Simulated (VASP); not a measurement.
Geometry relaxation, with input and output: AlGa$_{3}$O$_{6}$ (part 2 of 5)

The same run, continued: AlGa$_{3}$O$_{6}$ (R3, 10 atoms in the cell); Kohn-Sham DFT of a periodic cell, LDA, VASP PAW LDA potentials, recommended, no spin polarisation (VASP 6.6.1); cutoff 300 eV, 3×3×3 k-mesh, Gaussian smearing of 0.02 eV. 

Geometry of the input (Å; fractional positions):
```
-2.4659  4.2710  0.0000
-4.9318  0.0000  0.0000
-2.4659  1.4237  4.4874
Ga 0.3521  0.3521  0.9437
Ga 0.1479  0.1479  0.5563
Ga 0.8521  0.8521  0.4437
Al 0.6479  0.6479  0.0563
O  0.2500  0.5561  0.2500
O  0.4439  0.0561  0.7500
O  0.5561  0.9439  0.2500
O  0.9439  0.2500  0.2500
O  0.0561  0.7500  0.7500
O  0.7500  0.4439  0.7500
```

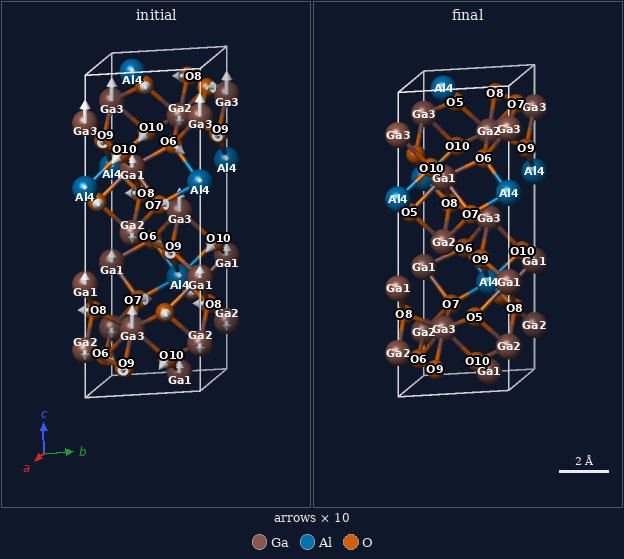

Figure 1. Before (left) and after (right) the relaxation, at one scale (ball-and-stick view of the cell 3 times as large as that of the calculation, set on its symmetry axes, seen slightly off an axis). The white arrows give the displacements (without the part carried along by the change of the cell), magnified 10 times. After 16 geometry steps the energy has fallen by 2.382 eV per cell of the calculation. Largest force component: 0.89 eV/Å at the start, 0.0059 eV/Å at the end. The atom that moves furthest relative to the cell is Ga3 (0.10 Å). Largest moves by element: Ga 0.10 Å, O 0.07 Å, Al 0.02 Å. The volume changes by −12.6 %, with a = b 4.932 → 4.745 Å (−3.8 %), c 13.462 → 12.711 Å (−5.6 %). Among the contacts that change: Al4–O10 2.042 → 1.877 Å, Al4–O5 1.923 → 1.795 Å, Ga1–O10 1.923 → 1.845 Å, Ga2–O10 1.923 → 1.847 Å. Among the angles that change: O5–Ga3–O6 164.2° → 157.1°, Ga1–O8–Ga3 132.2° → 126.6°, O6–Ga3–O9 79.6° → 74.6°. The space group stays R3 (No. 146). (Atoms are counted from 1 in the order of the input.)

Parts of OUTCAR
```
SYSTEM = AlGa3O6
   PREC = Accurate
   ENCUT = 300
   EDIFF = 1E-7
   ISMEAR = 0
   LREAL = .FALSE.
   LASPH = .TRUE.
   NELM = 100
   ISIF = 3
   GGA = CA
   IBRION = 2
   NSW = 60
   EDIFFG = -0.01

 ion  position               nearest neighbor table
   1  0.352  0.352  0.944-   9 1.92   6 1.92  10 1.92   7 2.04   5 2.04   8 2.04   2 2.75   4 2.89
                             4 2.89   4 2.89
   2  0.148  0.148  0.556-   6 1.92   9 1.92  10 1.92   8 2.04   5 2.04   7 2.04   1 2.75   3 2.89
                             3 2.89   3 2.89
   3  0.852  0.852  0.444-   7 1.92   8 1.92   5 1.92   9 2.04  10 2.04   6 2.04   4 2.75   2 2.89
                             2 2.89   2 2.89
   4  0.648  0.648  0.056-   8 1.92   7 1.92   5 1.92   6 2.04  10 2.04   9 2.04   3 2.75   1 2.89
                             1 2.89   1 2.89
   5  0.250  0.556  0.250-   4 1.92   3 1.92   1 2.04   2 2.04
   6  0.444  0.056  0.750-   2 1.92   1 1.92   4 2.04   3 2.04
   7  0.556  0.944  0.250-   3 1.92   4 1.92   1 2.04   2 2.04
   8  0.944  0.250  0.250-   4 1.92   3 1.92   2 2.04   1 2.04
   9  0.056  0.750  0.750-   1 1.92   2 1.92   3 2.04   4 2.04
  10  0.750  0.444  0.750-   1 1.92   2 1.92   4 2.04   3 2.04

  LATTYP: Found a trigonal (rhomboedric) cell.
 ALAT       =     5.3145200120
 COS(alpha) =     0.5694286095

  Lattice vectors:

 A1 = (   0.0000000000,  -2.8473509700,   4.4873951700)
 A2 = (   2.4658782700,   1.4236754800,   4.4873951700)
 A3 = (  -2.4658782700,   1.4236754800,   4.4873951700)

Analysis of symmetry for initial positions (statically):
=====================================================================
 Subroutine PRICEL returns:
 Original cell was already a primitive cell.

 Routine SETGRP: Setting up the symmetry group for a
 trigonal (rhombohedral) supercell.

 Subroutine GETGRP returns: Found  3 space group operations
 (whereof  3 operations were pure point group operations)
 out of a pool of 12 trial point group operations.

The static configuration has the point symmetry C_3 .

Analysis of symmetry for dynamics (positions and initial velocities):
=====================================================================
 Subroutine PRICEL returns:
 Original cell was already a primitive cell.

 Routine SETGRP: Setting up the symmetry group for a
 trigonal (rhombohedral) supercell.

 Subroutine GETGRP returns: Found  3 space group operations
 (whereof  3 operations were pure point group operations)
 out of a pool of 12 trial point group operations.

The dynamic configuration has the point symmetry C_3 .

 Subroutine INISYM returns: Found  3 space group operations
 (whereof  3 operations are pure point group operations),
 and found     1 'primitive' translations

----------------------------------------------------------------------------------------

                                     Primitive cell

  volume of cell :      94.5210

  direct lattice vectors                    reciprocal lattice vectors
    -2.465878270  4.271026450  0.000000000     0.000000000  0.234135754 -0.074282144
    -4.931756540  0.000000000  0.000000000    -0.202767511 -0.117067877 -0.074282144
    -2.465878270  1.423675480  4.487395170     0.000000000  0.000000000  0.222846431

  length of vectors
     4.931756541  4.931756540  5.314520009     0.245636700  0.245636700  0.222846431

  position of ions in fractional coordinates (direct lattice)
     0.352096000  0.352096000  0.943712000
     0.147904000  0.147904000  0.556288000
     0.852096000  0.852096000  0.443712000
     0.647904000  0.647904000  0.056288000
     0.250000000  0.556145500  0.250000000
     0.443854500  0.056145500  0.750000000
     0.556145500  0.943854500  0.250000000
     0.943854500  0.250000000  0.250000000
     0.056145500  0.750000000  0.750000000
     0.750000000  0.443854500  0.750000000

  ion indices of the primitive-cell ions
   primitive index   ion index
                 1           1
                 2           2
                 3           3
                 4           4
                 5           5
                 6           6
                 7           7
                 8           8
                 9           9
                10          10

----------------------------------------------------------------------------------------

 KPOINTS: Automatic mesh

Automatic generation of k-mesh.
 Grid dimensions read from file:
 generate k-points for:    3    3    3

 Generating k-lattice:

  Cartesian coordinates                     Fractional coordinates (reciprocal lattice)
     0.000000000  0.078045251 -0.024760715     0.333333333  0.000000000  0.000000000
    -0.067589170 -0.039022626 -0.024760715     0.000000000  0.333333333  0.000000000
     0.000000000  0.000000000  0.074282144     0.000000000  0.000000000  0.333333333

  Length of vectors
     0.081878900  0.081878900  0.074282144

  Shift w.r.t. Gamma in fractional coordinates (k-lattice)
     0.000000000  0.000000000  0.000000000

 Subroutine IBZKPT returns following result:
 ===========================================

 Found      6 irreducible k-points:

 Following reciprocal coordinates:
            Coordinates               Weight
  0.000000  0.000000  0.000000      1.000000
  0.333333  0.000000 -0.000000      6.000000
  0.333333  0.333333  0.000000      6.000000
 -0.333333  0.333333  0.000000      6.000000
  0.000000  0.000000  0.333333      2.000000
 -0.333333  0.000000  0.333333      6.000000
   k-points           NKPTS =      6   k-points in BZ     NKDIM =      6   number of bands    NBANDS=     46
   number of dos      NEDOS =    301   number of ions     NIONS =     10
   total plane-waves  NPLWV =  23520
   dimension x,y,z NGX =    28 NGY =   28 NGZ =   30
   dimension x,y,z NGXF=    56 NGYF=   56 NGZF=   60
   ions per type =               3   1   6
   NGX,Y,Z   is equivalent  to a cutoff of   9.44,  9.44,  9.38 a.u.
   NGXF,Y,Z  is equivalent  to a cutoff of  18.88, 18.88, 18.77 a.u.
 SYSTEM =  AlGa3O6
   PREC   = accura    normal or accurate (medium, high low for compatibility)
   ISTART =      0    job   : 0-new  1-cont  2-samecut
   ICHARG =      2    charge: 1-file 2-atom 10-const
   ISPIN  =      1    spin polarized calculation?
   LNONCOLLINEAR =      F non collinear calculations
   LSORBIT =      F    spin-orbit coupling
   LASPH  =      T    aspherical Exc in radial PAW
   ENCUT  =  300.0 eV  22.05 Ry    4.70 a.u.   6.96  6.96  7.51*2*pi/ulx,y,z
   NELM   =    100;   NELMIN=  2; NELMDL= -5     # of ELM steps
   EDIFF  = 0.1E-06   stopping-criterion for ELM
   LREAL  =      F    real-space projection
   EDIFFG = -.1E-01   stopping-criterion for IOM
   NSW    =     60    number of steps for IOM
   IBRION =      2    ionic relax: 0-MD 1-quasi-New 2-CG
   NFREE  =      1    steps in history (QN), initial steepest desc. (CG)
   ISIF   =      3    stress and relaxation
   ISYM   =      2    0-nonsym 1-usesym 2-fastsym
   POTIM  = 0.5000    time-step for ionic-motion
   TEBEG  =    0.0;   TEEND  =   0.0 temperature during run
   PSTRESS=    0.0 pullay stress
   NELECT =      78.0000    total number of electrons
   NUPDOWN=      -1.0000    fix difference up-down
   EMIN   =  10.00;   EMAX   =-10.00  energy-range for DOS
   EFERMI =   0.00;   METHOD = LEGACY
   ISMEAR =     0;   SIGMA  =   0.02  broadening in eV -4-tet -1-fermi 0-gaus
   EFERMI_NEDOS =   21; number of points for ismear=-14 and -15
   IALGO  =     38    algorithm
   IMIX   =      4    mixing-type and parameters
     AMIX     =   0.40;   BMIX     =  1.00
     AMIX_MAG =   1.60;   BMIX_MAG =  1.00
  volume/ion in A,a.u.               =       9.45        63.79
  Fermi-wavevector in a.u.,A,eV,Ry     =   1.535549  2.901767 32.081316  2.357910
  Thomas-Fermi vector in A             =   2.642322
   LORBIT       =      0    0 simple, 1 ext, 2 COOP (PROOUT), +10 PAW based schemes
   GGA     = CA    functional components
   LHFCALC =     F    Hartree Fock is set to
   AEXX    =    0.0000 exact exchange contribution
   IVDW    =     0    specifies the selected vdW correction
   LEPSILON=     F    determine dielectric tensor
   LRPA    =     F    only Hartree local field effects (RPA)
 conjugate gradient relaxation of ions
 non-spin polarized calculation
 Gauss-broadening in eV      SIGMA  =   0.02
  energy-cutoff  :      300.00
  volume of cell :       94.52
 maximum number of plane-waves:      1129
   NGX = 13   NGY = 13   NGZ = 15

--------------------------------------- Ionic step        1  -------------------------------------------

 number of electron      77.9999981 magnetization

 Free energy of the ion-electron system (eV)
  ---------------------------------------------------
  ext. energy  EPLUGINS =         0.00000000
  ---------------------------------------------------
  free energy    TOTEN  =       -72.53442415 eV

  energy without entropy =      -72.53442415  energy(sigma->0) =      -72.53442415

------------------------ aborting loop because EDIFF is reached ----------------------------------------

  FORCE on cell =-STRESS in cart. coord.  units (eV):
  Direction    XX          YY          ZZ          XY          YZ          ZX
  --------------------------------------------------------------------------------------
  -------------------------------------------------------------------------------------
  Total      -30.8137019    -30.8137019    -31.6491931      0.0000016      0.0000000     -0.0000000
  in kB     -522.3074891   -522.3074894   -536.4694788      0.0000269      0.0000004     -0.0000000
  external PRESSURE =    -527.0281525 kB  Pullay stress =       0.0000000 kB

 VOLUME and BASIS-vectors are now :
 -----------------------------------------------------------------------------
  energy-cutoff  :      300.00
  volume of cell :       94.52
      direct lattice vectors                 reciprocal lattice vectors
    -2.465878270  4.271026450  0.000000000     0.000000000  0.234135754 -0.074282144
    -4.931756540  0.000000000  0.000000000    -0.202767511 -0.117067877 -0.074282144
    -2.465878270  1.423675480  4.487395170     0.000000000  0.000000000  0.222846431

 POSITION                                       TOTAL-FORCE (eV/Angst)
 -----------------------------------------------------------------------------------
     -4.93176      2.84735      4.23481        -0.000000      0.000000     -0.458825
     -2.46588      1.42368      2.49628         0.000000     -0.000000      0.421263
     -7.39763      4.27103      1.99111         0.000000      0.000000     -0.514838
     -4.93176      2.84735      0.25259         0.000000     -0.000000      0.125620
     -3.97571      1.42368      1.12185        -0.232665      0.820176     -0.406445
     -3.22080      2.96347      3.36555         0.463300      0.756470      0.548705
     -6.64272      2.73123      1.12185         0.826626     -0.208595     -0.406445
     -4.17684      4.38715      1.12185        -0.593961     -0.611582     -0.406445
     -5.68667      1.30756      3.36555         0.423473     -0.779464      0.548705
     -5.88780      4.27103      3.36555        -0.886772      0.022994      0.548705
 -----------------------------------------------------------------------------------
    total drift:                                0.000131     -0.000085     -0.001280

  FREE ENERGIE OF THE ION-ELECTRON SYSTEM (eV)
  ---------------------------------------------------
  free  energy   TOTEN  =       -72.5344241502 eV

  energy  without entropy=      -72.5344241502  energy(sigma->0) =      -72.53442415

--------------------------------------- Ionic step        2  -------------------------------------------

 number of electron      77.9999997 magnetization

 E-fermi :  11.7460     XC(G=0): -15.4785

 val. band max:       11.6556848073   @ k =   0.0000   0.0000   0.0000
 cond. band min:      21.0040274517   @ k =   0.0000   0.0000   0.0000
 fundamental gap:      9.3483426444
 Fermi energy:        11.7460004520

 k-point     1 :       0.0000    0.0000    0.0000
  band No.  band energies     occupation
      1     -12.6250      2.00000
      2      -8.1494      2.00000
      3      -8.0990      2.00000
      4      -8.0990      2.00000
      5      -7.6334      2.00000
      6      -7.6334      2.00000
      7      -2.0115      2.00000
      8      -1.8383      2.00000
      9      -1.8383      2.00000
     10      -1.5535      2.00000
     11      -1.5535      2.00000
     12      -0.9939      2.00000
     13      -0.9749      2.00000
     14      -0.9749      2.00000
     15      -0.5960      2.00000
     16      -0.5960      2.00000
     17      -0.4961      2.00000
     18      -0.1268      2.00000
     19      -0.1268      2.00000
     20       1.4030      2.00000
     21       1.4030      2.00000
     22       1.6476      2.00000
     23       2.8219      2.00000
     24       3.0543      2.00000
     25       3.0543      2.00000
     26       4.3174      2.00000
     27       5.4310      2.00000
     28       5.5960      2.00000
     29       5.5960      2.00000
     30       6.3192      2.00000
     31       9.6231      2.00000
     32       9.6231      2.00000
     33      10.5828      2.00000
     34      10.5828      2.00000
     35      10.7615      2.00000
     36      10.8844      2.00000
     37      10.8844      2.00000
     38      11.6557      2.00000
     39      11.6557      2.00000
     40      21.0040      0.00000
     41      21.7839      0.00000
     42      24.1292      0.00000
     43      25.2634      0.00000
     44      25.7489      0.00000
     45      25.7489      0.00000
     46      26.4096      0.00000

 k-point     2 :       0.3333    0.0000   -0.0000
  band No.  band energies     occupation
      1     -11.6769      2.00000
      2      -9.4214      2.00000
      3      -8.2691      2.00000
      4      -8.0542      2.00000
      5      -7.8902      2.00000
      6      -7.7283      2.00000
      7      -2.0333      2.00000
      8      -1.8228      2.00000
      9      -1.6551      2.00000
     10      -1.6028      2.00000
     11      -1.4023      2.00000
     12      -1.2475      2.00000
     13      -1.1040      2.00000
     14      -0.9139      2.00000
     15      -0.6334      2.00000
     16      -0.4313      2.00000
     17      -0.3842      2.00000
     18      -0.2494      2.00000
     19       0.0497      2.00000
     20       0.3168      2.00000
     21       0.7320      2.00000
     22       2.0012      2.00000
     23       2.6148      2.00000
     24       3.1597      2.00000
     25       4.2535      2.00000
     26       5.0864      2.00000
     27       6.5818      2.00000
     28       6.7969      2.00000
     29       7.6306      2.00000
     30       7.9305      2.00000
     31       8.0283      2.00000
     32       8.6856      2.00000
     33       9.2693      2.00000
     34       9.7352      2.00000
     35      10.0741      2.00000
     36      10.6611      2.00000
     37      10.8708      2.00000
     38      11.2346      2.00000
     39      11.5399      2.00000
     40      22.3733      0.00000
     41      22.8780      0.00000
     42      23.5142      0.00000
     43      24.1512      0.00000
     44      25.1388      0.00000
     45      25.6226      0.00000
     46      26.0452      0.00000
```

(Continued in part 3 of 5.)

The LDA cell relaxation behind this (10 atoms in its input) took 67 s of wall time on 4 MPI ranks of Intel Xeon Platinum 8259CL (Skylake/Cascade Lake). Launch command: `mpirun -np 4 vasp_std > vasp.out`. The host was shared with other jobs, which can slow a run.

Checking the settings:

A setting needs another look in the VASP run above. ENCUT = 300 eV lies below the default cutoff (ENMAX) of the O potential. An incomplete basis shows most in the stress, where it acts as a false pressure (Pulay stress), and so also in a relaxed cell. The usual choice for stresses is about 1.3 times the largest ENMAX.

The run was repeated with this line in the INCAR, and nothing else changed:

```
ENCUT = 520
```

|  | first run | second run |
| --- | --- | --- |
| relaxed volume per atom (Å³) | 8.26 | 9.20 |
| relaxed length of the first cell vector (Å) | 4.745 | 4.908 |
| relaxed length of the third cell vector (Å) | 5.046 | 5.240 |
| gap on the k mesh (eV) | 4.83 | 3.68 |

With the change the gap falls by 1.15 eV and the relaxed volume per atom grows by 0.94 Å³ (11 %). As far as this setting goes, the second run's values are the better ones. The other settings and the input cell are as before, and weren't tested.

Both runs used VASP 6.6.1, the later one in a build with local bug fixes that don't change this comparison. The second took 221 s on one core of an Intel Xeon Platinum 8259CL, on a shared host.
